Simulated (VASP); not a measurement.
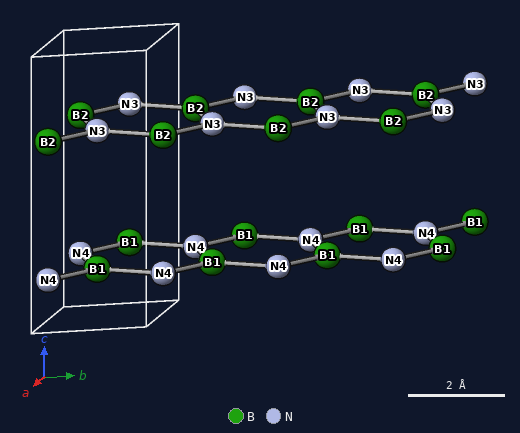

Starting structure of a crystal of BN (set up in P6_3/mmc). Style: ball-and-stick. Shown: the cell of the calculation, repeated 2 × 4 × 1 with one cell outlined, slightly off an axis.

The run lets cell and atoms move.

All numbers below come from Kohn-Sham DFT of a periodic cell, LDA, VASP PAW LDA potentials, recommended in VASP.

Input file:
```
  ALGO = Normal
  EDIFF = 1E-7
  EDIFFG = -0.002
  ENCUT = 350
  GGA = CA
  IBRION = 2
  ISIF = 3
  ISMEAR = 0
  LASPH = True
  LCHARG = False
  LREAL = False
  LWAVE = False
  NELM = 60
  NSW = 80
  PREC = Accurate
  SIGMA = 0.02
```

Command:
```bash
cat potpaw_LDA.64/B/POTCAR potpaw_LDA.64/N/POTCAR > POTCAR
mpirun -np 1 vasp_std > vasp.out
```

The structure:
```xyz
4
Lattice="2.4753 0.0000 0.0000 -1.2377 2.1437 0.0000 0.0000 0.0000 5.9324" Properties=species:S:1:pos:R:3 pbc="T T T"
B     0.0000    1.4291    1.4831
B     1.2377    0.7146    4.4493
N     0.0000    1.4291    4.4493
N     1.2377    0.7146    1.4831
```

Predict the outcome.

Answer. Over 5 geometry steps the energy falls by 12.2 meV per atom. All forces vanish by symmetry, so only the cell relaxes. Pressure: −5.64 GPa at the start and 0.00 GPa at the end. No atom moves by more than 0.005 Å relative to the cell. Cell: a = b 2.475 → 2.472 Å (−0.1 %), c 5.932 → 5.632 Å (−5.1 %). Volume −5.3 %. The space group stays P6_3/mmc (No. 194).

The end point in the same view:

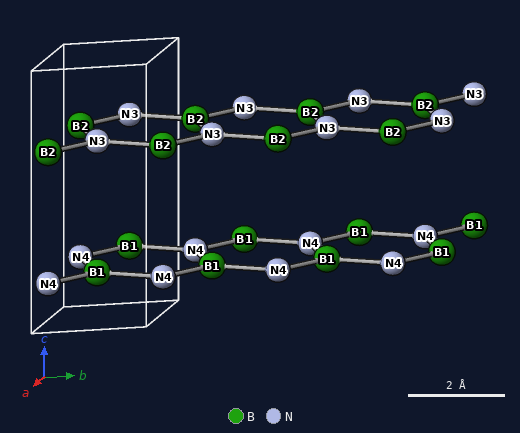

Time and hardware: the LDA cell relaxation behind this (4 atoms in its input) took 9 s on one MPI rank of Intel Xeon 6975P-C (Granite Rapids). The host was shared, so the time is rough.

Follow-up:

There is a fault in the input of the VASP run above. ENCUT = 350 eV lies below the default cutoff (ENMAX) of the N potential. An incomplete basis shows most in the stress, where it acts as a false pressure (Pulay stress), and so also in a relaxed cell. The usual choice for stresses is about 1.3 times the largest ENMAX.

So the calculation was run again with this line in the INCAR, and nothing else changed:

```
ENCUT = 520
```

|  | first run | second run |
| --- | --- | --- |
| relaxed volume per atom (Å³) | 7.45 | 8.52 |
| relaxed length of the first cell vector (Å) | 2.472 | 2.491 |
| relaxed length of the third cell vector (Å) | 5.632 | 6.348 |
| gap on the k mesh (eV) | 4.02 | 4.19 |

With the change the relaxed volume per atom grows by 1.07 Å³ (14 %) and the gap rises by 0.17 eV. As far as this setting goes, the second run's values are the better ones. But the second run ends far from its input cell, whose plane waves it kept, so it should be relaxed again from there. The other settings and the input cell are as before, and weren't tested.

Both runs used VASP 6.6.1, the later one in a build with local bug fixes that don't change this comparison. The second took 24 s on one core of an Intel Xeon 6975P-C, on a shared host.
